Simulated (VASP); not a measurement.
## Geometry relaxation of Ti (part 3 of 3)

The same run, continued: Ti (P6₃/mmc, 2 atoms in the cell); Kohn-Sham DFT of a periodic cell, PBE, VASP PAW PBE potentials, recommended, no spin polarisation (VASP 6.6.1); cutoff 250 eV, 18×18×10 k-mesh, Gaussian smearing of 0.1 eV. The structure derives from an entry of the Crystallography Open Database.

Geometry of the input (Å; fractional positions):
```
2.9109  0.0000  -0.0000
-1.4554  2.5209  -0.0000
-0.0000  -0.0000  4.6228
Ti 0.3333  0.6667  0.2500
Ti 0.6667  0.3333  0.7500
```

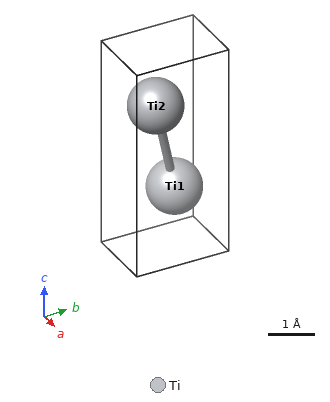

Fig. 1: The geometry at step 4, counting from 0 (ball-and-stick view of the cell of the calculation, seen slightly off an axis; atoms are numbered from 1 in the order of the input).

Parts of OUTCAR, continued:
```
 -----------------------------------------------------------------------------------
    total drift:                               -0.000009      0.000005     -0.000000

  FREE ENERGIE OF THE ION-ELECTRON SYSTEM (eV)
  ---------------------------------------------------
  free  energy   TOTEN  =       -15.6230881488 eV

  energy  without entropy=      -15.6140494322  energy(sigma->0) =      -15.61856879

--------------------------------------- Ionic step        4  -------------------------------------------

 number of electron      23.9999932 magnetization

------------------------ aborting loop because EDIFF is reached ----------------------------------------

  FORCE on cell =-STRESS in cart. coord.  units (eV):
  Direction    XX          YY          ZZ          XY          YZ          ZX
  --------------------------------------------------------------------------------------
  -------------------------------------------------------------------------------------
  Total       -0.0175498     -0.0175498     -0.0027301      0.0000000      0.0000000      0.0000000
  in kB       -0.8350554     -0.8350554     -0.1299016      0.0000000      0.0000000      0.0000000
  external PRESSURE =      -0.6000041 kB  Pullay stress =       0.0000000 kB

 VOLUME and BASIS-vectors are now :
 -----------------------------------------------------------------------------
  energy-cutoff  :      250.00
  volume of cell :       33.67
      direct lattice vectors                 reciprocal lattice vectors
     2.903495679  0.000000000  0.000000000     0.344412429  0.198846609 -0.000000000
    -1.451747839  2.514501017 -0.000000000     0.000000000  0.397693218 -0.000000000
     0.000000000  0.000000000  4.612052402     0.000000000  0.000000000  0.216823209

 POSITION                                       TOTAL-FORCE (eV/Angst)
 -----------------------------------------------------------------------------------
     -0.00000      1.67633      1.15301         0.000000     -0.000000      0.000000
      1.45175      0.83817      3.45904        -0.000000      0.000000      0.000000
 -----------------------------------------------------------------------------------
    total drift:                               -0.000009      0.000005     -0.000000

  FREE ENERGIE OF THE ION-ELECTRON SYSTEM (eV)
  ---------------------------------------------------
  free  energy   TOTEN  =       -15.6230697577 eV

  energy  without entropy=      -15.6140285373  energy(sigma->0) =      -15.61854915

--------------------------------------- Ionic step        5  -------------------------------------------

 number of electron      23.9999932 magnetization

------------------------ aborting loop because EDIFF is reached ----------------------------------------

  FORCE on cell =-STRESS in cart. coord.  units (eV):
  Direction    XX          YY          ZZ          XY          YZ          ZX
  --------------------------------------------------------------------------------------
  -------------------------------------------------------------------------------------
  Total       -0.0137835     -0.0137835     -0.0095294     -0.0000000     -0.0000000      0.0000000
  in kB       -0.6558687     -0.6558687     -0.4534428     -0.0000000     -0.0000000      0.0000000
  external PRESSURE =      -0.5883934 kB  Pullay stress =       0.0000000 kB

 VOLUME and BASIS-vectors are now :
 -----------------------------------------------------------------------------
  energy-cutoff  :      250.00
  volume of cell :       33.67
      direct lattice vectors                 reciprocal lattice vectors
     2.903181687 -0.000000000  0.000000000     0.344449679  0.198868115 -0.000000000
    -1.451590844  2.514229092  0.000000000     0.000000000  0.397736230 -0.000000000
     0.000000000  0.000000000  4.612899282    -0.000000000 -0.000000000  0.216783402

 POSITION                                       TOTAL-FORCE (eV/Angst)
 -----------------------------------------------------------------------------------
     -0.00000      1.67615      1.15322        -0.000000     -0.000000      0.000000
      1.45159      0.83808      3.45967         0.000000      0.000000      0.000000
 -----------------------------------------------------------------------------------
    total drift:                               -0.000009      0.000005     -0.000000

  FREE ENERGIE OF THE ION-ELECTRON SYSTEM (eV)
  ---------------------------------------------------
  free  energy   TOTEN  =       -15.6230719687 eV

  energy  without entropy=      -15.6140315345  energy(sigma->0) =      -15.61855175

--------------------------------------- Ionic step        6  -------------------------------------------

 number of electron      23.9999932 magnetization

------------------------ aborting loop because EDIFF is reached ----------------------------------------

  FORCE on cell =-STRESS in cart. coord.  units (eV):
  Direction    XX          YY          ZZ          XY          YZ          ZX
  --------------------------------------------------------------------------------------
  -------------------------------------------------------------------------------------
  Total       -0.0106387     -0.0106387     -0.0129461      0.0000000     -0.0000000      0.0000000
  in kB       -0.5062362     -0.5062362     -0.6160327      0.0000000     -0.0000000      0.0000000
  external PRESSURE =      -0.5428351 kB  Pullay stress =       0.0000000 kB

 VOLUME and BASIS-vectors are now :
 -----------------------------------------------------------------------------
  energy-cutoff  :      250.00
  volume of cell :       33.67
      direct lattice vectors                 reciprocal lattice vectors
     2.902994284 -0.000000000  0.000000000     0.344471915  0.198880953 -0.000000000
    -1.451497142  2.514066795  0.000000000     0.000000000  0.397761906 -0.000000000
     0.000000000  0.000000000  4.613404736    -0.000000000 -0.000000000  0.216759651

 POSITION                                       TOTAL-FORCE (eV/Angst)
 -----------------------------------------------------------------------------------
     -0.00000      1.67604      1.15335         0.000000      0.000000      0.000000
      1.45150      0.83802      3.46005        -0.000000     -0.000000      0.000000
 -----------------------------------------------------------------------------------
    total drift:                               -0.000009      0.000005     -0.000000

  FREE ENERGIE OF THE ION-ELECTRON SYSTEM (eV)
  ---------------------------------------------------
  free  energy   TOTEN  =       -15.6230721972 eV

  energy  without entropy=      -15.6140321534  energy(sigma->0) =      -15.61855218

--------------------------------------- Ionic step        7  -------------------------------------------

 number of electron      23.9999932 magnetization

------------------------ aborting loop because EDIFF is reached ----------------------------------------

  FORCE on cell =-STRESS in cart. coord.  units (eV):
  Direction    XX          YY          ZZ          XY          YZ          ZX
  --------------------------------------------------------------------------------------
  -------------------------------------------------------------------------------------
  Total       -0.0049883     -0.0049883     -0.0068248      0.0000000      0.0000000      0.0000000
  in kB       -0.2374279     -0.2374279     -0.3248410      0.0000000      0.0000000      0.0000000
  external PRESSURE =      -0.2665656 kB  Pullay stress =       0.0000000 kB

 VOLUME and BASIS-vectors are now :
 -----------------------------------------------------------------------------
  energy-cutoff  :      250.00
  volume of cell :       33.66
      direct lattice vectors                 reciprocal lattice vectors
     2.902759975 -0.000000000 -0.000000000     0.344499721  0.198897006 -0.000000000
    -1.451379987  2.513863878  0.000000000     0.000000000  0.397794013 -0.000000000
     0.000000000  0.000000000  4.612939082    -0.000000000 -0.000000000  0.216781532

 POSITION                                       TOTAL-FORCE (eV/Angst)
 -----------------------------------------------------------------------------------
     -0.00000      1.67591      1.15323        -0.000000      0.000000      0.000000
      1.45138      0.83795      3.45970         0.000000     -0.000000     -0.000000
 -----------------------------------------------------------------------------------
    total drift:                               -0.000009      0.000005     -0.000000

  FREE ENERGIE OF THE ION-ELECTRON SYSTEM (eV)
  ---------------------------------------------------
  free  energy   TOTEN  =       -15.6230715954 eV

  energy  without entropy=      -15.6140339725  energy(sigma->0) =      -15.61855278

--------------------------------------- Ionic step        8  -------------------------------------------

 number of electron      23.9999932 magnetization

 Free energy of the ion-electron system (eV)
  ---------------------------------------------------
  ext. energy  EPLUGINS =         0.00000000
  ---------------------------------------------------
  free energy    TOTEN  =       -15.62307083 eV

  energy without entropy =      -15.61403557  energy(sigma->0) =      -15.61855320

 E-fermi :   8.7055     XC(G=0): -11.6506

 val. band max:        8.7054383875   @ k =   0.2778   0.2778   0.4000
 cond. band min:       8.7288376182   @ k =   0.1111   0.0556   0.4000
 fundamental gap:      0.0233992307
 Fermi energy:         8.7055207423

 k-point     1 :       0.0000    0.0000    0.0000
  band No.  band energies     occupation
      1     -48.0885      2.00000
      2     -47.9340      2.00000
      3     -24.7374      2.00000
      4     -24.0255      2.00000
      5     -24.0255      2.00000
      6     -23.9561      2.00000
      7     -23.9167      2.00000
      8     -23.9167      2.00000
      9       2.4976      2.00000
     10       5.9468      2.00000
     11       9.4881      0.00000
     12       9.4881      0.00000
     13       9.5193      0.00000
     14       9.5882      0.00000
     15      10.0020      0.00000
     16      10.0020      0.00000

 k-point     2 :       0.0556    0.0000    0.0000
  band No.  band energies     occupation
      1     -48.0849      2.00000
      2     -47.9319      2.00000
      3     -24.7298      2.00000
      4     -24.0413      2.00000
      5     -24.0308      2.00000
      6     -23.9592      2.00000
      7     -23.9332      2.00000
      8     -23.9188      2.00000
      9       2.5874      2.00000
     10       6.0187      2.00000
     11       9.2881      0.00000
     12       9.3373      0.00000
     13       9.5532      0.00000
     14       9.7511      0.00000
     15       9.9555      0.00000
     16      10.0595      0.00000

 k-point     3 :       0.1111    0.0000    0.0000
  band No.  band energies     occupation
      1     -48.0745      2.00000
      2     -47.9278      2.00000
      3     -24.7076      2.00000
      4     -24.0870      2.00000
      5     -24.0457      2.00000
      6     -23.9801      2.00000
      7     -23.9686      2.00000
      8     -23.9249      2.00000
      9       2.8540      2.00000
     10       6.2213      2.00000
     11       8.9120      0.00350
     12       8.9946      0.00004
     13       9.7433      0.00000
     14       9.8015      0.00000
     15       9.9857      0.00000
     16      10.1999      0.00000

 k-point     4 :       0.1667    0.0000    0.0000
  band No.  band energies     occupation
      1     -48.0580      2.00000
      2     -47.9215      2.00000
      3     -24.6722      2.00000
      4     -24.1574      2.00000
      5     -24.0680      2.00000
      6     -24.0506      2.00000
      7     -23.9843      2.00000
      8     -23.9347      2.00000
      9       3.2814      2.00000
     10       6.5116      2.00000
     11       8.4214      1.99994
     12       8.6697      1.38744
     13       9.6281      0.00000
     14      10.0129      0.00000
     15      10.0475      0.00000
     16      10.0489      0.00000

 k-point     5 :       0.2222   -0.0000    0.0000
  band No.  band energies     occupation
      1     -48.0371      2.00000
      2     -47.9140      2.00000
      3     -24.6259      2.00000
      4     -24.2441      2.00000
      5     -24.1349      2.00000
      6     -24.0945      2.00000
      7     -24.0064      2.00000
      8     -23.9475      2.00000
      9       3.8382      2.00000
     10       6.8007      2.00000
     11       7.9528      2.00000
     12       8.3726      2.00000
     13       9.4725      0.00000
     14       9.8075      0.00000
     15       9.8859      0.00000
     16      10.4531      0.00000

 [... the levels of 18 k-points are left out ...]

 k-point    24 :       0.3889    0.1111    0.0000
  band No.  band energies     occupation
      1     -47.9530      2.00000
      2     -47.9019      2.00000
      3     -24.5246      2.00000
      4     -24.3989      2.00000
      5     -24.3951      2.00000
      6     -24.2116      2.00000
      7     -24.1456      2.00000
      8     -24.0348      2.00000
      9       6.3285      2.00000
     10       6.7596      2.00000
     11       6.8513      2.00000
     12       7.9387      2.00000
     13       9.0784      0.00000
     14       9.3480      0.00000
     15       9.8979      0.00000
     16      11.9364      0.00000

 [... further k-points ...]

------------------------ aborting loop because EDIFF is reached ----------------------------------------

  FORCE on cell =-STRESS in cart. coord.  units (eV):
  Direction    XX          YY          ZZ          XY          YZ          ZX
  --------------------------------------------------------------------------------------
  -------------------------------------------------------------------------------------
  Total        0.0028705      0.0028705      0.0016235      0.0000000     -0.0000000      0.0000000
  in kB        0.1366628      0.1366628      0.0772943      0.0000000     -0.0000000      0.0000000
  external PRESSURE =       0.1168733 kB  Pullay stress =       0.0000000 kB

 VOLUME and BASIS-vectors are now :
 -----------------------------------------------------------------------------
  energy-cutoff  :      250.00
  volume of cell :       33.65
      direct lattice vectors                 reciprocal lattice vectors
     2.902531158 -0.000000000 -0.000000000     0.344526879  0.198912686 -0.000000000
    -1.451265579  2.513665717  0.000000000     0.000000000  0.397825372 -0.000000000
     0.000000000  0.000000000  4.612484343    -0.000000000 -0.000000000  0.216802904

 POSITION                                       TOTAL-FORCE (eV/Angst)
 -----------------------------------------------------------------------------------
     -0.00000      1.67578      1.15312         0.000000      0.000000      0.000000
      1.45127      0.83789      3.45936        -0.000000     -0.000000     -0.000000
 -----------------------------------------------------------------------------------
    total drift:                               -0.000009      0.000005     -0.000000

  FREE ENERGIE OF THE ION-ELECTRON SYSTEM (eV)
  ---------------------------------------------------
  free  energy   TOTEN  =       -15.6230708299 eV

  energy  without entropy=      -15.6140355675  energy(sigma->0) =      -15.61855320

 reached required accuracy - stopping structural energy minimisation
```

CONTCAR:
```
Ti
   1.00000000000000
     2.9025311580333359   -0.0000000000000000   -0.0000000000000000
    -1.4512655790166680    2.5136657170203165    0.0000000000000000
     0.0000000000000000    0.0000000000000000    4.6124843427622126
  Ti
     2
Direct
     0.3333333300000021    0.6666666699999979    0.2500000000000000
     0.6666666699999979    0.3333333300000021    0.7500000000000000

  0.00000000E+00  0.00000000E+00  0.00000000E+00
  0.00000000E+00  0.00000000E+00  0.00000000E+00
```

Trajectory as extended XYZ (Å, eV, eV/Å), 8 frames, from step=0 to step=7:
```
2
Lattice="2.9109 0.0000 0.0000 -1.4554 2.5209 0.0000 0.0000 0.0000 4.6228" Properties=species:S:1:pos:R:3:forces:R:3 step=0 energy=-15.62203
Ti    0.0000    1.6806    1.1557    0.0000   0.0000   0.0000
Ti    1.4554    0.8403    3.4671    0.0000   0.0000   0.0000
2
Lattice="2.8915 0.0000 0.0000 -1.4457 2.5041 -0.0000 0.0000 0.0000 4.5945" Properties=species:S:1:pos:R:3:forces:R:3 step=1 energy=-15.62069
Ti    0.0000    1.6694    1.1486    0.0000   0.0000   0.0000
Ti    1.4457    0.8347    3.4459    0.0000   0.0000   0.0000
2
Lattice="2.9032 0.0000 0.0000 -1.4516 2.5143 -0.0000 0.0000 0.0000 4.6117" Properties=species:S:1:pos:R:3:forces:R:3 step=2 energy=-15.62309
Ti    0.0000    1.6762    1.1529    0.0000   0.0000   0.0000
Ti    1.4516    0.8381    3.4588    0.0000   0.0000   0.0000
2
Lattice="2.9035 0.0000 0.0000 -1.4517 2.5145 -0.0000 0.0000 0.0000 4.6121" Properties=species:S:1:pos:R:3:forces:R:3 step=3 energy=-15.62307
Ti    0.0000    1.6763    1.1530    0.0000   0.0000   0.0000
Ti    1.4517    0.8382    3.4590    0.0000   0.0000   0.0000
2
Lattice="2.9032 -0.0000 0.0000 -1.4516 2.5142 0.0000 0.0000 0.0000 4.6129" Properties=species:S:1:pos:R:3:forces:R:3 step=4 energy=-15.62307
Ti    0.0000    1.6762    1.1532    0.0000   0.0000   0.0000
Ti    1.4516    0.8381    3.4597    0.0000   0.0000   0.0000
2
Lattice="2.9030 -0.0000 0.0000 -1.4515 2.5141 0.0000 0.0000 0.0000 4.6134" Properties=species:S:1:pos:R:3:forces:R:3 step=5 energy=-15.62307
Ti    0.0000    1.6760    1.1534    0.0000   0.0000   0.0000
Ti    1.4515    0.8380    3.4601    0.0000   0.0000   0.0000
2
Lattice="2.9028 -0.0000 -0.0000 -1.4514 2.5139 0.0000 0.0000 0.0000 4.6129" Properties=species:S:1:pos:R:3:forces:R:3 step=6 energy=-15.62307
Ti    0.0000    1.6759    1.1532    0.0000   0.0000   0.0000
Ti    1.4514    0.8380    3.4597    0.0000   0.0000   0.0000
2
Lattice="2.9025 -0.0000 -0.0000 -1.4513 2.5137 0.0000 0.0000 0.0000 4.6125" Properties=species:S:1:pos:R:3:forces:R:3 step=7 energy=-15.62307
Ti    0.0000    1.6758    1.1531    0.0000   0.0000   0.0000
Ti    1.4513    0.8379    3.4594    0.0000   0.0000   0.0000
```

Key numbers:

```json
{"quantity": "outcome", "value": "converged"}
{"quantity": "space group (tolerance 0.01 Å)", "value": "P6₃/mmc (194)"}
{"quantity": "electrons treated", "value": "24"}
{"quantity": "free energy", "value": "−15.6231 eV"}
{"quantity": "Fermi energy", "value": "8.706 eV"}
{"quantity": "gap on the k-point mesh", "value": "none (metallic)"}
{"quantity": "pressure", "value": "0.01 GPa"}
{"quantity": "final volume", "value": "33.65 Å³"}
{"quantity": "largest force (length of the vector) at the end", "value": "under 0.001 eV/Å"}
{"quantity": "final cell", "value": "a = 2.903 Å, b = 2.903 Å, c = 4.612 Å, α = 90.00°, β = 90.00°, γ = 120.00°"}
{"quantity": "wall time", "value": "2.7 min"}
{"quantity": "peak memory", "value": "0.16 GiB"}
```

Hardware used: one MPI rank of Intel Xeon 6975P-C (Granite Rapids). The host was shared with other jobs.

Follow-up:

A setting needs another look in the VASP run above. ENCUT = 250 eV lies below the default cutoff (ENMAX) of the Ti_sv potential. An incomplete basis shows most in the stress, where it acts as a false pressure (Pulay stress), and so also in a relaxed cell. The usual choice for stresses is about 1.3 times the largest ENMAX.

The run was repeated with this line in the INCAR, all else as before:

```
ENCUT = 360
```

|  | first run | second run |
| --- | --- | --- |
| relaxed volume per atom (Å³) | 16.83 | 17.23 |
| relaxed length of the first cell vector (Å) | 2.903 | 2.929 |
| relaxed length of the third cell vector (Å) | 4.612 | 4.637 |

With the change the relaxed volume per atom grows by 0.40 Å³ (2.4 %). As far as this setting goes, the second run's values are the better ones. The other settings and the input cell are as before, and weren't tested.

Both runs used VASP 6.6.1, the later one in a build with local bug fixes that don't change this comparison. The second took 7.4 min on one core of an Intel Xeon Platinum 8375C, on a shared host.

The calculation was launched with:

```sh
cat potpaw_PBE.64/Ti_sv/POTCAR > POTCAR
mpirun -np 1 vasp_std > vasp.out
```
